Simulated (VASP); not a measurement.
Run report: Ag, geometry relaxation (part 2 of 3)

Ag (interface cell, 6 atoms in the cell); Kohn-Sham DFT of a periodic cell, PBE, VASP PAW PBE potentials, recommended, no spin polarisation (VASP 6.6.1); cutoff 230 eV, 19×19×6 k-mesh, methfessel-paxton of 0.1 eV. 

Geometry of the input (Å; fractional positions):
```
2.8453  0.0000  0.0000
-1.4227  2.4641  0.0000
0.0000  0.0000  13.9392
Ag 0.0000  0.0000  0.0000
Ag 0.3333  0.6667  0.1667
Ag 0.6667  0.3333  0.3333
Ag 0.0000  0.0000  0.5000
Ag 0.6667  0.3333  0.6667
Ag 0.3333  0.6667  0.8333
```

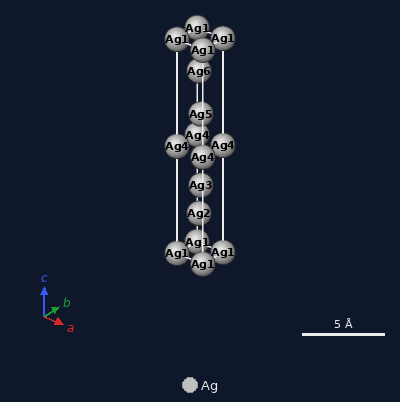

Figure 1. The geometry at step 1, counting from 0 (spheres-only view of the cell of the calculation, seen slightly off an axis; atoms are numbered from 1 in the order of the input).

Parts of OUTCAR, continued:
```
  FORCE on cell =-STRESS in cart. coord.  units (eV):
  Direction    XX          YY          ZZ          XY          YZ          ZX
  --------------------------------------------------------------------------------------
  -------------------------------------------------------------------------------------
  Total       -0.6438420     -0.6438420      1.7353234      0.0000000     -0.0000000     -0.0000000
  in kB      -10.6878562    -10.6878565     28.8065811      0.0000002     -0.0000000     -0.0000000
  external PRESSURE =       2.4769561 kB  Pullay stress =       0.0000000 kB

 VOLUME and BASIS-vectors are now :
 -----------------------------------------------------------------------------
  energy-cutoff  :      230.00
  volume of cell :       96.52
      direct lattice vectors                 reciprocal lattice vectors
     2.845326950  0.000000000  0.000000000     0.351453460  0.202911753  0.000000000
    -1.422663520  2.464125450  0.000000000     0.000000000  0.405823494  0.000000000
     0.000000000  0.000000000 13.765890084     0.000000000  0.000000000  0.072643323

 POSITION                                       TOTAL-FORCE (eV/Angst)
 -----------------------------------------------------------------------------------
      0.00000      0.00000     13.76589        -0.000000     -0.000000     -0.000000
     -0.00000      1.64275      2.29546        -0.000000      0.000000      0.011029
      1.42266      0.82137      4.58748         0.000000     -0.000000     -0.011029
      0.00000      0.00000      6.88295         0.000000     -0.000000     -0.000000
      1.42266      0.82137      9.17841         0.000000      0.000000      0.011029
     -0.00000      1.64275     11.47043        -0.000000     -0.000000     -0.011029
 -----------------------------------------------------------------------------------
    total drift:                                0.000000      0.000000     -0.001203

  FREE ENERGIE OF THE ION-ELECTRON SYSTEM (eV)
  ---------------------------------------------------
  free  energy   TOTEN  =       -15.7554662041 eV

  energy  without entropy=      -15.7530998225  energy(sigma->0) =      -15.75467741

--------------------------------------- Ionic step        3  -------------------------------------------

 number of electron      66.0000043 magnetization

------------------------ aborting loop because EDIFF is reached ----------------------------------------

  FORCE on cell =-STRESS in cart. coord.  units (eV):
  Direction    XX          YY          ZZ          XY          YZ          ZX
  --------------------------------------------------------------------------------------
  -------------------------------------------------------------------------------------
  Total       -1.3144044     -1.3144044      0.0116785      0.0000000      0.0000000      0.0000000
  in kB      -21.6740514    -21.6740519      0.1925742      0.0000004      0.0000000      0.0000000
  external PRESSURE =     -14.3851764 kB  Pullay stress =       0.0000000 kB

 VOLUME and BASIS-vectors are now :
 -----------------------------------------------------------------------------
  energy-cutoff  :      230.00
  volume of cell :       97.16
      direct lattice vectors                 reciprocal lattice vectors
     2.845326950  0.000000000  0.000000000     0.351453460  0.202911753  0.000000000
    -1.422663520  2.464125450  0.000000000     0.000000000  0.405823494  0.000000000
     0.000000000  0.000000000 13.858125828     0.000000000  0.000000000  0.072159830

 POSITION                                       TOTAL-FORCE (eV/Angst)
 -----------------------------------------------------------------------------------
      0.00000      0.00000      0.00000         0.000000      0.000000     -0.000000
     -0.00000      1.64275      2.31022        -0.000000      0.000000      0.018293
      1.42266      0.82137      4.61884         0.000000     -0.000000     -0.018293
      0.00000      0.00000      6.92906         0.000000     -0.000000     -0.000000
      1.42266      0.82137      9.23929         0.000000     -0.000000      0.018293
     -0.00000      1.64275     11.54791        -0.000000      0.000000     -0.018293
 -----------------------------------------------------------------------------------
    total drift:                               -0.000000      0.000000     -0.001226

  FREE ENERGIE OF THE ION-ELECTRON SYSTEM (eV)
  ---------------------------------------------------
  free  energy   TOTEN  =       -15.7612195489 eV

  energy  without entropy=      -15.7589530408  energy(sigma->0) =      -15.76046405

--------------------------------------- Ionic step        4  -------------------------------------------

 number of electron      66.0000042 magnetization

------------------------ aborting loop because EDIFF is reached ----------------------------------------

  FORCE on cell =-STRESS in cart. coord.  units (eV):
  Direction    XX          YY          ZZ          XY          YZ          ZX
  --------------------------------------------------------------------------------------
  -------------------------------------------------------------------------------------
  Total       -1.3137511     -1.3137512     -0.0097125      0.0000000      0.0000000      0.0000000
  in kB      -21.6607446    -21.6607452     -0.1601363      0.0000004      0.0000000      0.0000000
  external PRESSURE =     -14.4938754 kB  Pullay stress =       0.0000000 kB

 VOLUME and BASIS-vectors are now :
 -----------------------------------------------------------------------------
  energy-cutoff  :      230.00
  volume of cell :       97.17
      direct lattice vectors                 reciprocal lattice vectors
     2.845326950  0.000000000  0.000000000     0.351453460  0.202911753  0.000000000
    -1.422663520  2.464125450  0.000000000     0.000000000  0.405823494  0.000000000
     0.000000000  0.000000000 13.859747231     0.000000000  0.000000000  0.072151388

 POSITION                                       TOTAL-FORCE (eV/Angst)
 -----------------------------------------------------------------------------------
      0.00000      0.00000      0.00000         0.000000     -0.000000     -0.000000
     -0.00000      1.64275      2.31048        -0.000000     -0.000000      0.018431
      1.42266      0.82137      4.61939         0.000000      0.000000     -0.018431
      0.00000      0.00000      6.92987         0.000000      0.000000     -0.000000
      1.42266      0.82137      9.24036         0.000000     -0.000000      0.018431
     -0.00000      1.64275     11.54927        -0.000000      0.000000     -0.018431
 -----------------------------------------------------------------------------------
    total drift:                               -0.000000      0.000000     -0.001226

  FREE ENERGIE OF THE ION-ELECTRON SYSTEM (eV)
  ---------------------------------------------------
  free  energy   TOTEN  =       -15.7612191654 eV

  energy  without entropy=      -15.7589611567  energy(sigma->0) =      -15.76046650

--------------------------------------- Ionic step        5  -------------------------------------------

 number of electron      66.0000040 magnetization

 Free energy of the ion-electron system (eV)
  ---------------------------------------------------
  ext. energy  EPLUGINS =         0.00000000
  ---------------------------------------------------
  free energy    TOTEN  =       -15.76126124 eV

  energy without entropy =      -15.75900443  energy(sigma->0) =      -15.76050897

 E-fermi :   9.2327     XC(G=0): -12.5129

 val. band max:        9.2312451174   @ k =   0.3684   0.1579   0.1667
 cond. band min:       9.2355489953   @ k =   0.4211   0.1053   0.1667
 fundamental gap:      0.0043038779
 Fermi energy:         9.2326715975

 k-point     1 :       0.0000    0.0000    0.0000
  band No.  band energies     occupation
      1       1.0182      2.00000
      2       1.8491      2.00000
      3       1.8582      2.00000
      4       2.4162      2.00000
      5       2.5584      2.00000
      6       2.5608      2.00000
      7       4.0334      2.00000
      8       4.0398      2.00000
      9       4.1177      2.00000
     10       4.1177      2.00000
     11       4.1524      2.00000
     12       4.1524      2.00000
     13       4.1570      2.00000
     14       4.1762      2.00000
     15       4.1762      2.00000
     16       4.2213      2.00000
     17       4.2213      2.00000
     18       4.3328      2.00000
     19       4.3328      2.00000
     20       4.4169      2.00000
     21       4.4169      2.00000
     22       5.1362      2.00000
     23       5.1362      2.00000
     24       5.1503      2.00000
     25       5.1503      2.00000
     26       5.3795      2.00000
     27       5.3795      2.00000
     28       5.6845      2.00000
     29       5.6906      2.00000
     30       5.6952      2.00000
     31       5.6952      2.00000
     32       5.8149      2.00000
     33       5.8149      2.00000
     34       6.0929      2.00000
     35       6.0929      2.00000
     36       8.6783      2.00000
     37      13.1363      0.00000
     38      17.5845      0.00000
     39      17.6134      0.00000

 k-point     2 :       0.0526   -0.0000    0.0000
  band No.  band energies     occupation
      1       1.0984      2.00000
      2       1.9230      2.00000
      3       1.9319      2.00000
      4       2.4693      2.00000
      5       2.6201      2.00000
      6       2.6204      2.00000
      7       3.9623      2.00000
      8       3.9849      2.00000
      9       4.0721      2.00000
     10       4.1307      2.00000
     11       4.1667      2.00000
     12       4.1786      2.00000
     13       4.1893      2.00000
     14       4.1906      2.00000
     15       4.2067      2.00000
     16       4.2254      2.00000
     17       4.2588      2.00000
     18       4.3761      2.00000
     19       4.3775      2.00000
     20       4.3992      2.00000
     21       4.4573      2.00000
     22       5.0203      2.00000
     23       5.0561      2.00000
     24       5.1775      2.00000
     25       5.2008      2.00000
     26       5.2653      2.00000
     27       5.2684      2.00000
     28       5.3702      2.00000
     29       5.4016      2.00000
     30       5.7054      2.00000
     31       5.8276      2.00000
     32       5.9070      2.00000
     33       6.1051      2.00000
     34       6.2357      2.00000
     35       6.2768      2.00000
     36       8.9501      2.00048
     37      13.1570      0.00000
     38      17.6436      0.00000
     39      17.6718      0.00000

 k-point     3 :       0.1053   -0.0000    0.0000
  band No.  band energies     occupation
      1       1.3329      2.00000
      2       2.1316      2.00000
      3       2.1403      2.00000
      4       2.6088      2.00000
      5       2.7765      2.00000
      6       2.7848      2.00000
      7       3.8260      2.00000
      8       3.8709      2.00000
      9       3.9640      2.00000
     10       4.0719      2.00000
     11       4.1406      2.00000
     12       4.1718      2.00000
     13       4.2202      2.00000
     14       4.2557      2.00000
     15       4.2798      2.00000
     16       4.3451      2.00000
     17       4.3550      2.00000
     18       4.3639      2.00000
     19       4.4663      2.00000
     20       4.4880      2.00000
     21       4.5804      2.00000
     22       4.6674      2.00000
     23       4.8764      2.00000
     24       4.9426      2.00000
     25       5.0150      2.00000
     26       5.2311      2.00000
     27       5.3021      2.00000
     28       5.3508      2.00000
     29       5.4295      2.00000
     30       5.5136      2.00000
     31       5.7242      2.00000
     32       5.8343      2.00000
     33       6.1201      2.00000
     34       6.7901      2.00000
     35       6.8156      2.00000
     36       9.6103     -0.00000
     37      13.1975      0.00000
     38      17.7971      0.00000
     39      17.8206      0.00000

 k-point     4 :       0.1579    0.0000    0.0000
  band No.  band energies     occupation
      1       1.6986      2.00000
      2       2.4237      2.00000
      3       2.4316      2.00000
      4       2.7939      2.00000
      5       2.9900      2.00000
      6       3.0071      2.00000
      7       3.6964      2.00000
      8       3.7635      2.00000
      9       3.8260      2.00000
     10       3.9858      2.00000
     11       4.0130      2.00000
     12       4.0422      2.00000
     13       4.2578      2.00000
     14       4.3058      2.00000
     15       4.3424      2.00000
     16       4.3833      2.00000
     17       4.4316      2.00000
     18       4.5260      2.00000
     19       4.5334      2.00000
     20       4.5508      2.00000
     21       4.6763      2.00000
     22       4.6780      2.00000
     23       4.7715      2.00000
     24       4.8356      2.00000
     25       4.8904      2.00000
     26       5.0811      2.00000
     27       5.2591      2.00000
     28       5.3418      2.00000
     29       5.4341      2.00000
     30       5.4991      2.00000
     31       5.7481      2.00000
     32       5.8456      2.00000
     33       6.1428      2.00000
     34       7.3628      2.00000
     35       7.3761      2.00000
     36      10.4689     -0.00000
     37      13.2827      0.00000
     38      18.0585      0.00000
     39      18.0787      0.00000

 k-point     5 :       0.2105    0.0000    0.0000
  band No.  band energies     occupation
      1       2.1370      2.00000
      2       2.6780      2.00000
      3       2.6877      2.00000
      4       2.9174      2.00000
      5       3.1510      2.00000
      6       3.1658      2.00000
      7       3.5770      2.00000
      8       3.6724      2.00000
      9       3.7392      2.00000
     10       3.7443      2.00000
     11       3.8722      2.00000
     12       4.0189      2.00000
     13       4.2642      2.00000
     14       4.3007      2.00000
     15       4.3869      2.00000
     16       4.4395      2.00000
     17       4.5209      2.00000
     18       4.5514      2.00000
     19       4.7110      2.00000
     20       4.7157      2.00000
     21       4.7597      2.00000
     22       4.8143      2.00000
     23       4.8728      2.00000
     24       4.9140      2.00000
     25       4.9292      2.00000
     26       5.0161      2.00000
     27       5.3289      2.00000
     28       5.3834      2.00000
     29       5.5643      2.00000
     30       5.6135      2.00000
     31       5.7698      2.00000
     32       5.8580      2.00000
     33       6.1675      2.00000
     34       7.9558      2.00000
     35       7.9578      2.00000
     36      11.4376      0.00000
     37      13.4322      0.00000
     38      18.4128      0.00000
     39      18.4436      0.00000

 [... the levels of 18 k-points are left out ...]

 k-point    24 :       0.3158    0.1053    0.0000
  band No.  band energies     occupation
      1       2.6939      2.00000
      2       2.7230      2.00000
      3       2.7916      2.00000
      4       2.8969      2.00000
      5       2.8982      2.00000
      6       3.0758      2.00000
      7       3.1160      2.00000
      8       3.2914      2.00000
      9       3.4766      2.00000
     10       3.7044      2.00000
     11       3.8269      2.00000
     12       4.1218      2.00000
     13       4.1770      2.00000
     14       4.1965      2.00000
     15       4.4414      2.00000
     16       4.6545      2.00000
     17       4.6761      2.00000
     18       4.9094      2.00000
     19       4.9119      2.00000
     20       5.2003      2.00000
     21       5.2923      2.00000
     22       5.3848      2.00000
     23       5.5294      2.00000
     24       5.5928      2.00000
     25       5.8090      2.00000
     26       5.8486      2.00000
     27       6.0148      2.00000
     28       6.0344      2.00000
     29       6.1399      2.00000
     30       6.1826      2.00000
     31       7.1996      2.00000
     32       7.6420      2.00000
     33       7.6650      2.00000
     34      10.3107     -0.00000
     35      10.3482     -0.00000
     36      14.2414      0.00000
     37      14.5881      0.00000
     38      15.0665      0.00000
     39      15.9901      0.00000

 [... further k-points ...]

------------------------ aborting loop because EDIFF is reached ----------------------------------------

  FORCE on cell =-STRESS in cart. coord.  units (eV):
  Direction    XX          YY          ZZ          XY          YZ          ZX
  --------------------------------------------------------------------------------------
  -------------------------------------------------------------------------------------
  Total       -1.3255290     -1.3255291     -0.0204489      0.0000000      0.0000000      0.0000000
  in kB      -21.8547003    -21.8547008     -0.3371526      0.0000004      0.0000000      0.0000000
  external PRESSURE =     -14.6821846 kB  Pullay stress =       0.0000000 kB

 VOLUME and BASIS-vectors are now :
 -----------------------------------------------------------------------------
  energy-cutoff  :      230.00
  volume of cell :       97.18
      direct lattice vectors                 reciprocal lattice vectors
     2.845326950  0.000000000  0.000000000     0.351453460  0.202911753  0.000000000
    -1.422663520  2.464125450  0.000000000     0.000000000  0.405823494  0.000000000
     0.000000000  0.000000000 13.859896206     0.000000000  0.000000000  0.072150612

 POSITION                                       TOTAL-FORCE (eV/Angst)
 -----------------------------------------------------------------------------------
     -1.42266      2.46413     13.85990         0.000000     -0.000000      0.000000
     -0.00000      1.64275      2.31129        -0.000000      0.000000      0.006148
      1.42266      0.82137      4.61866         0.000000     -0.000000     -0.006148
      0.00000      0.00000      6.92995         0.000000     -0.000000      0.000000
      1.42266      0.82137      9.24124         0.000000     -0.000000      0.006148
     -0.00000      1.64275     11.54861        -0.000000      0.000000     -0.006148
 -----------------------------------------------------------------------------------
    total drift:                               -0.000000      0.000000     -0.001226

  FREE ENERGIE OF THE ION-ELECTRON SYSTEM (eV)
  ---------------------------------------------------
  free  energy   TOTEN  =       -15.7612612392 eV

  energy  without entropy=      -15.7590044289  energy(sigma->0) =      -15.76050897

 reached required accuracy - stopping structural energy minimisation
```

CONTCAR:
```
Ag
   1.00000000000000
     2.8453269500000000    0.0000000000000000    0.0000000000000000
    -1.4226635200000000    2.4641254500000001    0.0000000000000000
     0.0000000000000000    0.0000000000000000   13.8598962061876367
  Ag
     6
Direct
     0.0000000000000000    1.0000000000000000    1.0000000000000000
     0.3333330000000032    0.6666669999999968    0.1667610480625873
     0.6666669999999968    0.3333330000000032    0.3332390219374114
     0.0000000000000000    0.0000000000000000    0.5000000699999987
     0.6666669999999968    0.3333330000000032    0.6667611180625860
     0.3333330000000032    0.6666669999999968    0.8332390919374101

  0.00000000E+00  0.00000000E+00  0.00000000E+00
  0.00000000E+00  0.00000000E+00  0.00000000E+00
  0.00000000E+00  0.00000000E+00  0.00000000E+00
  0.00000000E+00  0.00000000E+00  0.00000000E+00
  0.00000000E+00  0.00000000E+00  0.00000000E+00
  0.00000000E+00  0.00000000E+00  0.00000000E+00
```

Trajectory as extended XYZ (Å, eV, eV/Å), 5 frames, from step=0 to step=4:
```
6
Lattice="2.8453 0.0000 0.0000 -1.4227 2.4641 0.0000 0.0000 0.0000 13.9392" Properties=species:S:1:pos:R:3:forces:R:3 step=0 energy=-15.75671
Ag    0.0000    0.0000    0.0000    0.0000   0.0000   0.0000
Ag    0.0000    1.6428    2.3232    0.0000   0.0000   0.0241
Ag    1.4227    0.8214    4.6464    0.0000   0.0000  -0.0241
Ag    0.0000    0.0000    6.9696    0.0000   0.0000   0.0000
Ag    1.4227    0.8214    9.2928    0.0000   0.0000   0.0241
Ag    0.0000    1.6428   11.6160    0.0000   0.0000  -0.0241
6
Lattice="2.8453 0.0000 0.0000 -1.4227 2.4641 0.0000 0.0000 0.0000 13.7659" Properties=species:S:1:pos:R:3:forces:R:3 step=1 energy=-15.75547
Ag    0.0000    0.0000   13.7659    0.0000   0.0000   0.0000
Ag    0.0000    1.6428    2.2955    0.0000   0.0000   0.0110
Ag    1.4227    0.8214    4.5875    0.0000   0.0000  -0.0110
Ag    0.0000    0.0000    6.8829    0.0000   0.0000   0.0000
Ag    1.4227    0.8214    9.1784    0.0000   0.0000   0.0110
Ag    0.0000    1.6428   11.4704    0.0000   0.0000  -0.0110
```

(Continued in part 3 of 3.)

Timing: the PBE cell relaxation behind this (6 atoms in its input) took 3.8 min of wall time on 2 MPI ranks of Intel Xeon Platinum 8488C (Sapphire Rapids). Command: `mpirun -np 2 vasp_std > vasp.out`. The host was shared with other jobs, which can slow a run.

Checking the settings:

A setting needs another look in the VASP run above. ENCUT = 230 eV lies below the default cutoff (ENMAX) of the Ag potential. An incomplete basis shows most in the stress, where it acts as a false pressure (Pulay stress), and so also in a relaxed cell. The usual choice for stresses is about 1.3 times the largest ENMAX.

So the calculation was run again with this line in the INCAR, all else as before:

```
ENCUT = 330
```

|  | first run | second run |
| --- | --- | --- |
| relaxed volume per atom (Å³) | 16.20 | 17.26 |
| relaxed length of the third cell vector (Å) | 13.860 | 14.771 |

With the change the relaxed volume per atom grows by 1.06 Å³ (6.5 %). As far as this setting goes, the second run's values are the better ones. But the second run ends far from its input cell, whose plane waves it kept, so it should be relaxed again from there. The other settings and the input cell are as before, and weren't tested. Both runs hold part of the cell fixed (LATTICE_CONSTRAINTS).

Both runs used VASP 6.6.1, the later one in a build with local bug fixes that don't change this comparison. The second took 5.5 min on one core of an Intel Xeon 6975P-C, on a shared host.
